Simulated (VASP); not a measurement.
**Run report: MoN2, geometry relaxation (part 4 of 4)**

The same run, continued: MoN2 (R3m, 3 atoms in the cell); Kohn-Sham DFT of a periodic cell, PBE with D3(BJ), VASP PAW PBE potentials, recommended, no spin polarisation (VASP 6.6.1); cutoff 250 eV, 12×12×12 k-mesh, Gaussian smearing of 0.02 eV. 

Geometry of the input (Å; fractional positions):
```
1.4008  0.8087  4.2091
-1.4008  0.8087  4.2091
0.0000  -1.6175  4.2091
Mo 0.9967  0.9967  0.9967
N  0.2394  0.2394  0.2394
N  0.4239  0.4239  0.4239
```

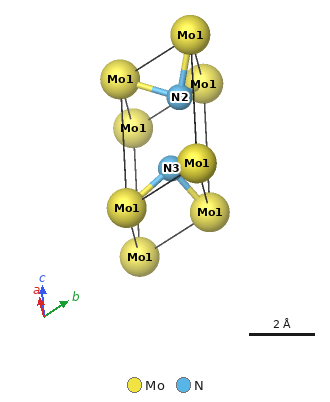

Figure 1. The geometry at step 16, counting from 0 (ball-and-stick view of the reduced cell, seen at an oblique angle; atoms are numbered from 1 in the order of the input).

Parts of OUTCAR, continued:
```
  FORCE on cell =-STRESS in cart. coord.  units (eV):
  Direction    XX          YY          ZZ          XY          YZ          ZX
  --------------------------------------------------------------------------------------
  -------------------------------------------------------------------------------------
  Total       0.00154     0.00154     0.00431     0.00000    -0.00000     0.00000
  in kB       0.09421     0.09421     0.26313     0.00000    -0.00000     0.00000
  external pressure =        0.15 kB  Pullay stress =        0.00 kB

 VOLUME and BASIS-vectors are now :
 -----------------------------------------------------------------------------
  energy-cutoff  :      250.00
  volume of cell :       26.27
      direct lattice vectors                 reciprocal lattice vectors
     1.424801925  0.822609772  3.736090711     0.350925972  0.202607204  0.089219818
    -1.424801925  0.822609772  3.736090711    -0.350925972  0.202607204  0.089219818
    -0.000000000 -1.645219551  3.736090711     0.000000000 -0.405214409  0.089219818

 POSITION                                       TOTAL-FORCE (eV/Angst)
 -----------------------------------------------------------------------------------
     -0.00000     -0.00000      0.04448         0.000000      0.000000     -0.002011
     -0.00000     -0.00000      2.57247        -0.000000     -0.000000      0.001064
     -0.00000     -0.00000      4.78051        -0.000000     -0.000000      0.000946
 -----------------------------------------------------------------------------------
    total drift:                               -0.000000     -0.000000      0.000012

  FREE ENERGIE OF THE ION-ELECTRON SYSTEM (eV)
  ---------------------------------------------------
  free  energy   TOTEN  =       -27.1763816557 eV

  energy  without entropy=      -27.1759398680  energy(sigma->0) =      -27.17616076

--------------------------------------- Ionic step       32  -------------------------------------------

 number of electron      24.0000002 magnetization

 Free energy of the ion-electron system (eV)
  ---------------------------------------------------
  ext. energy  EPLUGINS =         0.00000000
  ---------------------------------------------------
  free energy    TOTEN  =       -26.07205325 eV

  energy without entropy =      -26.07161364  energy(sigma->0) =      -26.07183344

 E-fermi :  11.4648     XC(G=0): -13.4993

 val. band max:       11.4599415210   @ k =   0.2500   0.0833   0.0000
 cond. band min:      11.4661098533   @ k =  -0.3333   0.3333   0.3333
 fundamental gap:      0.0061683323
 Fermi energy:        11.4647588441

 k-point     1 :       0.0000    0.0000    0.0000
  band No.  band energies     occupation
      1     -50.4779      2.00000
      2     -24.7571      2.00000
      3     -24.1896      2.00000
      4     -24.1896      2.00000
      5      -7.0369      2.00000
      6      -1.0530      2.00000
      7       2.2758      2.00000
      8       5.6559      2.00000
      9       5.6559      2.00000
     10       7.6063      2.00000
     11       7.6063      2.00000
     12      13.3908      0.00000
     13      13.5611      0.00000
     14      14.5965      0.00000
     15      14.5965      0.00000
     16      16.4066      0.00000

 k-point     2 :       0.0833   -0.0000    0.0000
  band No.  band energies     occupation
      1     -50.4667      2.00000
      2     -24.7412      2.00000
      3     -24.2774      2.00000
      4     -24.2078      2.00000
      5      -6.8821      2.00000
      6      -1.2172      2.00000
      7       2.3968      2.00000
      8       5.5433      2.00000
      9       5.8080      2.00000
     10       7.4571      2.00000
     11       7.7065      2.00000
     12      12.8912      0.00000
     13      13.4632      0.00000
     14      14.8503      0.00000
     15      15.0637      0.00000
     16      16.3251      0.00000

 k-point     3 :       0.1667    0.0000    0.0000
  band No.  band energies     occupation
      1     -50.4362      2.00000
      2     -24.6999      2.00000
      3     -24.5195      2.00000
      4     -24.2538      2.00000
      5      -6.4567      2.00000
      6      -1.6419      2.00000
      7       2.6464      2.00000
      8       5.3769      2.00000
      9       6.1350      2.00000
     10       7.2927      2.00000
     11       7.8059      2.00000
     12      12.0845      0.00000
     13      13.0553      0.00000
     14      15.4495      0.00000
     15      15.4770      0.00000
     16      16.3452      0.00000

 k-point     4 :       0.2500    0.0000   -0.0000
  band No.  band energies     occupation
      1     -50.3941      2.00000
      2     -24.8491      2.00000
      3     -24.6324      2.00000
      4     -24.3240      2.00000
      5      -5.8651      2.00000
      6      -2.1781      2.00000
      7       2.8067      2.00000
      8       5.5058      2.00000
      9       6.0339      2.00000
     10       7.7001      2.00000
     11       7.7023      2.00000
     12      11.4149      1.99958
     13      12.4630      0.00000
     14      15.6507      0.00000
     15      15.6885      0.00000
     16      16.6207      0.00000

 k-point     5 :       0.3333   -0.0000   -0.0000
  band No.  band energies     occupation
      1     -50.3517      2.00000
      2     -25.1532      2.00000
      3     -24.5739      2.00000
      4     -24.3918      2.00000
      5      -5.2492      2.00000
      6      -2.6927      2.00000
      7       2.9080      2.00000
      8       5.6604      2.00000
      9       5.6732      2.00000
     10       7.5055      2.00000
     11       8.6083      2.00000
     12      11.0436      2.00000
     13      12.0891      0.00000
     14      15.3894      0.00000
     15      15.5568      0.00000
     16      17.0337      0.00000

 [... the levels of 18 k-points are left out ...]

 k-point    24 :      -0.4167    0.1667   -0.0000
  band No.  band energies     occupation
      1     -50.2990      2.00000
      2     -25.3484      2.00000
      3     -24.6543      2.00000
      4     -24.4997      2.00000
      5      -4.3156      2.00000
      6      -3.3334      2.00000
      7       3.8650      2.00000
      8       4.1429      2.00000
      9       5.5254      2.00000
     10       8.4236      2.00000
     11       9.7925      2.00000
     12      10.9050      2.00000
     13      11.4110      1.99985
     14      13.4124      0.00000
     15      15.9560      0.00000
     16      17.2481      0.00000

 [... further k-points ...]

------------------------ aborting loop because EDIFF is reached ----------------------------------------

 Edisp (eV)   -1.10433

 E8    (eV) :    -0.4313

  FORCE on cell =-STRESS in cart. coord.  units (eV):
  Direction    XX          YY          ZZ          XY          YZ          ZX
  --------------------------------------------------------------------------------------
  -------------------------------------------------------------------------------------
  Total      -0.00332    -0.00332    -0.00023     0.00000    -0.00000     0.00000
  in kB      -0.20249    -0.20249    -0.01413     0.00000    -0.00000     0.00000
  external pressure =       -0.14 kB  Pullay stress =        0.00 kB

 VOLUME and BASIS-vectors are now :
 -----------------------------------------------------------------------------
  energy-cutoff  :      250.00
  volume of cell :       26.28
      direct lattice vectors                 reciprocal lattice vectors
     1.424788955  0.822602284  3.736445591     0.350929166  0.202609049  0.089211344
    -1.424788955  0.822602284  3.736445591    -0.350929166  0.202609049  0.089211344
     0.000000000 -1.645204575  3.736445591     0.000000000 -0.405218097  0.089211344

 POSITION                                       TOTAL-FORCE (eV/Angst)
 -----------------------------------------------------------------------------------
      0.00000     -0.00000      0.04436         0.000000     -0.000000      0.000729
      0.00000     -0.00000      2.57284        -0.000000      0.000000     -0.000228
      0.00000     -0.00000      4.78096        -0.000000      0.000000     -0.000501
 -----------------------------------------------------------------------------------
    total drift:                               -0.000000     -0.000000      0.000070

  FREE ENERGIE OF THE ION-ELECTRON SYSTEM (eV)
  ---------------------------------------------------
  free  energy   TOTEN  =       -27.1763819502 eV

  energy  without entropy=      -27.1759423460  energy(sigma->0) =      -27.17616215

 reached required accuracy - stopping structural energy minimisation
```

CONTCAR:
```
MoN2
   1.00000000000000
     1.4247889554040805    0.8226022839069274    3.7364455909638137
    -1.4247889554040805    0.8226022839069274    3.7364455909638137
     0.0000000000000000   -1.6452045747324828    3.7364455905244482
  Mo              N
     1     2
Direct
     0.0039573242231878    0.0039573242231878    0.0039573242240639
     0.2295266937158929    0.2295266937158929    0.2295266937167647
     0.4265159820609231    0.4265159820609231    0.4265159820591751

  0.00000000E+00  0.00000000E+00  0.00000000E+00
  0.00000000E+00  0.00000000E+00  0.00000000E+00
  0.00000000E+00  0.00000000E+00  0.00000000E+00
```

Trajectory as extended XYZ (Å, eV, eV/Å), 32 frames, from step=0 to step=31:
```
3
Lattice="1.4008 0.8087 4.2091 -1.4008 0.8087 4.2091 0.0000 -1.6175 4.2091" Properties=species:S:1:pos:R:3:forces:R:3 step=0 energy=-26.81483
Mo    0.0000    0.0000   12.5863    0.0000   0.0000   0.0447
N     0.0000    0.0000    3.0230    0.0000   0.0000  -0.3399
N     0.0000    0.0000    5.3522    0.0000   0.0000   0.2951
3
Lattice="1.3384 0.7728 3.7294 -1.3384 0.7728 3.7294 0.0000 -1.5455 3.7294" Properties=species:S:1:pos:R:3:forces:R:3 step=1 energy=-25.82880
Mo    0.0000    0.0000   11.1536    0.0000   0.0000   0.9843
N     0.0000    0.0000    2.6639    0.0000   0.0000  -5.7898
N     0.0000    0.0000    4.7547    0.0000   0.0000   4.8055
3
Lattice="1.3846 0.7994 4.0849 -1.3846 0.7994 4.0849 0.0000 -1.5988 4.0849" Properties=species:S:1:pos:R:3:forces:R:3 step=2 energy=-26.96175
Mo    0.0000    0.0000   12.2151    0.0000   0.0000   0.1761
N     0.0000    0.0000    2.9312    0.0000   0.0000  -1.5140
N     0.0000    0.0000    5.1965    0.0000   0.0000   1.3379
3
Lattice="1.3836 0.7988 4.0767 -1.3836 0.7988 4.0767 0.0000 -1.5976 4.0767" Properties=species:S:1:pos:R:3:forces:R:3 step=3 energy=-26.96245
Mo    0.0000    0.0000   12.1908    0.0000   0.0000   0.1855
N     0.0000    0.0000    2.9251    0.0000   0.0000  -1.5926
N     0.0000    0.0000    5.1864    0.0000   0.0000   1.4071
3
Lattice="1.4048 0.8110 3.8608 -1.4048 0.8110 3.8608 0.0000 -1.6221 3.8608" Properties=species:S:1:pos:R:3:forces:R:3 step=4 energy=-27.12734
Mo    0.0000    0.0000   11.5529    0.0000   0.0000   0.8655
N     0.0000    0.0000    2.7031    0.0000   0.0000  -0.5450
N     0.0000    0.0000    4.9708    0.0000   0.0000  -0.3205
3
Lattice="1.4060 0.8118 3.8482 -1.4060 0.8118 3.8482 0.0000 -1.6235 3.8482" Properties=species:S:1:pos:R:3:forces:R:3 step=5 energy=-27.12765
Mo    0.0000    0.0000   11.5157    0.0000   0.0000   0.9372
N     0.0000    0.0000    2.6901    0.0000   0.0000  -0.4872
N     0.0000    0.0000    4.9582    0.0000   0.0000  -0.4501
3
Lattice="1.4055 0.8115 3.8221 -1.4055 0.8115 3.8221 0.0000 -1.6230 3.8221" Properties=species:S:1:pos:R:3:forces:R:3 step=6 energy=-27.15428
Mo    0.0000    0.0000    0.0117    0.0000   0.0000   0.0098
N     0.0000    0.0000    2.6389    0.0000   0.0000   0.2706
N     0.0000    0.0000    4.9171    0.0000   0.0000  -0.2803
3
Lattice="1.4056 0.8115 3.8239 -1.4056 0.8115 3.8239 0.0000 -1.6230 3.8239" Properties=species:S:1:pos:R:3:forces:R:3 step=7 energy=-27.15447
Mo    0.0000    0.0000    0.0088    0.0000   0.0000   0.0609
N     0.0000    0.0000    2.6425    0.0000   0.0000   0.2205
N     0.0000    0.0000    4.9199    0.0000   0.0000  -0.2814
3
Lattice="1.4149 0.8169 3.8019 -1.4149 0.8169 3.8019 0.0000 -1.6338 3.8019" Properties=species:S:1:pos:R:3:forces:R:3 step=8 energy=-27.16606
Mo    0.0000    0.0000    0.0211    0.0000   0.0000   0.1746
N     0.0000    0.0000    2.6283    0.0000   0.0000   0.0730
N     0.0000    0.0000    4.8784    0.0000   0.0000  -0.2476
3
Lattice="1.4206 0.8202 3.7885 -1.4206 0.8202 3.7885 0.0000 -1.6404 3.7885" Properties=species:S:1:pos:R:3:forces:R:3 step=9 energy=-27.16948
Mo    0.0000    0.0000    0.0286    0.0000   0.0000   0.2033
N     0.0000    0.0000    2.6196    0.0000   0.0000   0.0092
N     0.0000    0.0000    4.8529    0.0000   0.0000  -0.2124
3
Lattice="1.4320 0.8268 3.7615 -1.4320 0.8268 3.7615 0.0000 -1.6535 3.7615" Properties=species:S:1:pos:R:3:forces:R:3 step=10 energy=-27.16543
Mo    0.0000    0.0000    0.0435    0.0000   0.0000   0.0839
N     0.0000    0.0000    2.6022    0.0000   0.0000  -0.1065
N     0.0000    0.0000    4.8021    0.0000   0.0000   0.0226
3
Lattice="1.4232 0.8217 3.7824 -1.4232 0.8217 3.7824 0.0000 -1.6433 3.7824" Properties=species:S:1:pos:R:3:forces:R:3 step=11 energy=-27.17027
Mo    0.0000    0.0000    0.0319    0.0000   0.0000   0.2096
N     0.0000    0.0000    2.6157    0.0000   0.0000  -0.0168
N     0.0000    0.0000    4.8415    0.0000   0.0000  -0.1928
3
Lattice="1.4245 0.8224 3.7650 -1.4245 0.8224 3.7650 0.0000 -1.6449 3.7650" Properties=species:S:1:pos:R:3:forces:R:3 step=12 energy=-27.17375
Mo    0.0000    0.0000    0.0385    0.0000   0.0000   0.1114
N     0.0000    0.0000    2.6040    0.0000   0.0000  -0.1392
N     0.0000    0.0000    4.8123    0.0000   0.0000   0.0279
3
Lattice="1.4252 0.8228 3.7562 -1.4252 0.8228 3.7562 0.0000 -1.6456 3.7562" Properties=species:S:1:pos:R:3:forces:R:3 step=13 energy=-27.17402
Mo    0.0000    0.0000    0.0418    0.0000   0.0000   0.0351
N     0.0000    0.0000    2.5980    0.0000   0.0000  -0.2034
N     0.0000    0.0000    4.7974    0.0000   0.0000   0.1683
3
Lattice="1.4250 0.8227 3.7587 -1.4250 0.8227 3.7587 0.0000 -1.6454 3.7587" Properties=species:S:1:pos:R:3:forces:R:3 step=14 energy=-27.17407
Mo    0.0000    0.0000    0.0409    0.0000   0.0000   0.0583
N     0.0000    0.0000    2.5997    0.0000   0.0000  -0.1852
N     0.0000    0.0000    4.8017    0.0000   0.0000   0.1268
3
Lattice="1.4239 0.8221 3.7577 -1.4239 0.8221 3.7577 0.0000 -1.6442 3.7577" Properties=species:S:1:pos:R:3:forces:R:3 step=15 energy=-27.17482
Mo    0.0000    0.0000    0.0408    0.0000   0.0000   0.0491
N     0.0000    0.0000    2.5974    0.0000   0.0000  -0.1550
N     0.0000    0.0000    4.8021    0.0000   0.0000   0.1059
3
Lattice="1.4220 0.8210 3.7560 -1.4220 0.8210 3.7560 0.0000 -1.6420 3.7560" Properties=species:S:1:pos:R:3:forces:R:3 step=16 energy=-27.17534
Mo    0.0000    0.0000    0.0407    0.0000   0.0000   0.0290
N     0.0000    0.0000    2.5933    0.0000   0.0000  -0.1012
N     0.0000    0.0000    4.8029    0.0000   0.0000   0.0722
3
Lattice="1.4226 0.8213 3.7544 -1.4226 0.8213 3.7544 0.0000 -1.6427 3.7544" Properties=species:S:1:pos:R:3:forces:R:3 step=17 energy=-27.17573
Mo    0.0000    0.0000    0.0410    0.0000   0.0000   0.0314
N     0.0000    0.0000    2.5901    0.0000   0.0000  -0.0427
N     0.0000    0.0000    4.8026    0.0000   0.0000   0.0113
3
Lattice="1.4231 0.8216 3.7529 -1.4231 0.8216 3.7529 0.0000 -1.6433 3.7529" Properties=species:S:1:pos:R:3:forces:R:3 step=18 energy=-27.17585
Mo    0.0000    0.0000    0.0413    0.0000   0.0000   0.0319
N     0.0000    0.0000    2.5871    0.0000   0.0000   0.0118
N     0.0000    0.0000    4.8024    0.0000   0.0000  -0.0438
3
Lattice="1.4233 0.8217 3.7474 -1.4233 0.8217 3.7474 0.0000 -1.6435 3.7474" Properties=species:S:1:pos:R:3:forces:R:3 step=19 energy=-27.17611
Mo    0.0000    0.0000    0.0419    0.0000   0.0000   0.0269
N     0.0000    0.0000    2.5820    0.0000   0.0000   0.0140
N     0.0000    0.0000    4.7959    0.0000   0.0000  -0.0409
3
Lattice="1.4235 0.8219 3.7407 -1.4235 0.8219 3.7407 0.0000 -1.6437 3.7407" Properties=species:S:1:pos:R:3:forces:R:3 step=20 energy=-27.17625
Mo    0.0000    0.0000    0.0427    0.0000   0.0000   0.0219
N     0.0000    0.0000    2.5758    0.0000   0.0000   0.0152
N     0.0000    0.0000    4.7881    0.0000   0.0000  -0.0371
3
Lattice="1.4236 0.8219 3.7398 -1.4236 0.8219 3.7398 0.0000 -1.6438 3.7398" Properties=species:S:1:pos:R:3:forces:R:3 step=21 energy=-27.17625
Mo    0.0000    0.0000    0.0428    0.0000   0.0000   0.0214
N     0.0000    0.0000    2.5749    0.0000   0.0000   0.0151
N     0.0000    0.0000    4.7870    0.0000   0.0000  -0.0365
3
Lattice="1.4244 0.8224 3.7377 -1.4244 0.8224 3.7377 -0.0000 -1.6448 3.7377" Properties=species:S:1:pos:R:3:forces:R:3 step=22 energy=-27.17634
Mo    0.0000    0.0000    0.0434    0.0000   0.0000   0.0225
N     0.0000    0.0000    2.5733    0.0000   0.0000   0.0148
N     0.0000    0.0000    4.7839    0.0000   0.0000  -0.0373
3
Lattice="1.4248 0.8226 3.7368 -1.4248 0.8226 3.7368 -0.0000 -1.6452 3.7368" Properties=species:S:1:pos:R:3:forces:R:3 step=23 energy=-27.17635
Mo    0.0000    0.0000    0.0437    0.0000   0.0000   0.0232
N     0.0000    0.0000    2.5726    0.0000   0.0000   0.0142
N     0.0000    0.0000    4.7825    0.0000   0.0000  -0.0374
3
Lattice="1.4249 0.8227 3.7348 -1.4249 0.8227 3.7348 -0.0000 -1.6453 3.7348" Properties=species:S:1:pos:R:3:forces:R:3 step=24 energy=-27.17638
Mo    0.0000    0.0000    0.0444    0.0000   0.0000   0.0042
N     0.0000    0.0000    2.5714    0.0000   0.0000  -0.0040
N     0.0000    0.0000    4.7790    0.0000   0.0000  -0.0002
3
Lattice="1.4249 0.8226 3.7351 -1.4249 0.8226 3.7351 -0.0000 -1.6453 3.7351" Properties=species:S:1:pos:R:3:forces:R:3 step=25 energy=-27.17638
Mo    0.0000    0.0000    0.0443    0.0000   0.0000   0.0070
N     0.0000    0.0000    2.5716    0.0000   0.0000  -0.0014
N     0.0000    0.0000    4.7795    0.0000   0.0000  -0.0057
3
Lattice="1.4249 0.8227 3.7355 -1.4249 0.8227 3.7355 -0.0000 -1.6453 3.7355" Properties=species:S:1:pos:R:3:forces:R:3 step=26 energy=-27.17638
Mo    0.0000    0.0000    0.0445    0.0000   0.0000   0.0003
N     0.0000    0.0000    2.5719    0.0000   0.0000   0.0026
N     0.0000    0.0000    4.7799    0.0000   0.0000  -0.0029
3
Lattice="1.4249 0.8227 3.7357 -1.4249 0.8227 3.7357 -0.0000 -1.6453 3.7357" Properties=species:S:1:pos:R:3:forces:R:3 step=27 energy=-27.17638
Mo    0.0000    0.0000    0.0446    0.0000   0.0000  -0.0023
N     0.0000    0.0000    2.5720    0.0000   0.0000   0.0042
N     0.0000    0.0000    4.7801    0.0000   0.0000  -0.0019
3
Lattice="1.4248 0.8226 3.7358 -1.4248 0.8226 3.7358 -0.0000 -1.6452 3.7358" Properties=species:S:1:pos:R:3:forces:R:3 step=28 energy=-27.17638
Mo    0.0000    0.0000    0.0446    0.0000   0.0000  -0.0035
N     0.0000    0.0000    2.5722    0.0000   0.0000   0.0025
N     0.0000    0.0000    4.7802    0.0000   0.0000   0.0010
3
Lattice="1.4248 0.8226 3.7359 -1.4248 0.8226 3.7359 -0.0000 -1.6452 3.7359" Properties=species:S:1:pos:R:3:forces:R:3 step=29 energy=-27.17638
Mo    0.0000    0.0000    0.0446    0.0000   0.0000  -0.0039
N     0.0000    0.0000    2.5722    0.0000   0.0000   0.0020
N     0.0000    0.0000    4.7802    0.0000   0.0000   0.0019
3
Lattice="1.4248 0.8226 3.7361 -1.4248 0.8226 3.7361 -0.0000 -1.6452 3.7361" Properties=species:S:1:pos:R:3:forces:R:3 step=30 energy=-27.17638
Mo    0.0000    0.0000    0.0445    0.0000   0.0000  -0.0020
N     0.0000    0.0000    2.5725    0.0000   0.0000   0.0011
N     0.0000    0.0000    4.7805    0.0000   0.0000   0.0009
3
Lattice="1.4248 0.8226 3.7364 -1.4248 0.8226 3.7364 0.0000 -1.6452 3.7364" Properties=species:S:1:pos:R:3:forces:R:3 step=31 energy=-27.17638
Mo    0.0000    0.0000    0.0444    0.0000   0.0000   0.0007
N     0.0000    0.0000    2.5728    0.0000   0.0000  -0.0002
N     0.0000    0.0000    4.7810    0.0000   0.0000  -0.0005
```

Results in brief:

- outcome: converged
- space group (tolerance 0.01 Å): R3m (160)
- electrons treated: 24
- free energy: −27.1764 eV
- dispersion energy: −1.1043 eV
- gap on the k-point mesh: none (metallic)
- pressure: −0.01 GPa
- final volume: 26.28 Å³
- largest force (length of the vector) at the end: 0.001 eV/Å
- final cell: a = 4.083 Å, b = 4.083 Å, c = 4.083 Å, α = 40.85°, β = 40.85°, γ = 40.85°
- wall time: 16 min
- peak memory: 0.16 GiB

The volume changed by more than 5 % on the plane waves of the start, so the result carries a basis error; a second relaxation from the end is advised.

Hardware used: one MPI rank of AMD EPYC 7R13 (Zen 3). The host was shared with other jobs.

A closer look at the VASP input:

There is a fault in the input of the VASP run above. ENCUT = 250 eV lies below the default cutoff (ENMAX) of the N potential. An incomplete basis shows most in the stress, where it acts as a false pressure (Pulay stress), and so also in a relaxed cell. The usual choice for stresses is about 1.3 times the largest ENMAX.

The run was repeated with this line in the INCAR, all else as before:

```
ENCUT = 520
```

|  | first run | second run |
| --- | --- | --- |
| relaxed volume per atom (Å³) | 8.76 | 10.48 |
| relaxed length of the first cell vector (Å) | 4.083 | 4.248 |

With the change the relaxed volume per atom grows by 1.72 Å³ (20 %). As far as this setting goes, the second run's values are the better ones. But the second run ends far from its input cell, whose plane waves it kept, so it should be relaxed again from there. The other settings and the input cell are as before, and weren't tested.

Both runs used VASP 6.6.1, the later one in a build with local bug fixes that don't change this comparison. The second took 32 min on one core of an Intel Xeon 6975P-C, on a shared host.

The run was launched with:

```sh
cat potpaw_PBE.64/Mo_sv/POTCAR potpaw_PBE.64/N/POTCAR > POTCAR
mpirun -np 1 vasp_std > vasp.out
```
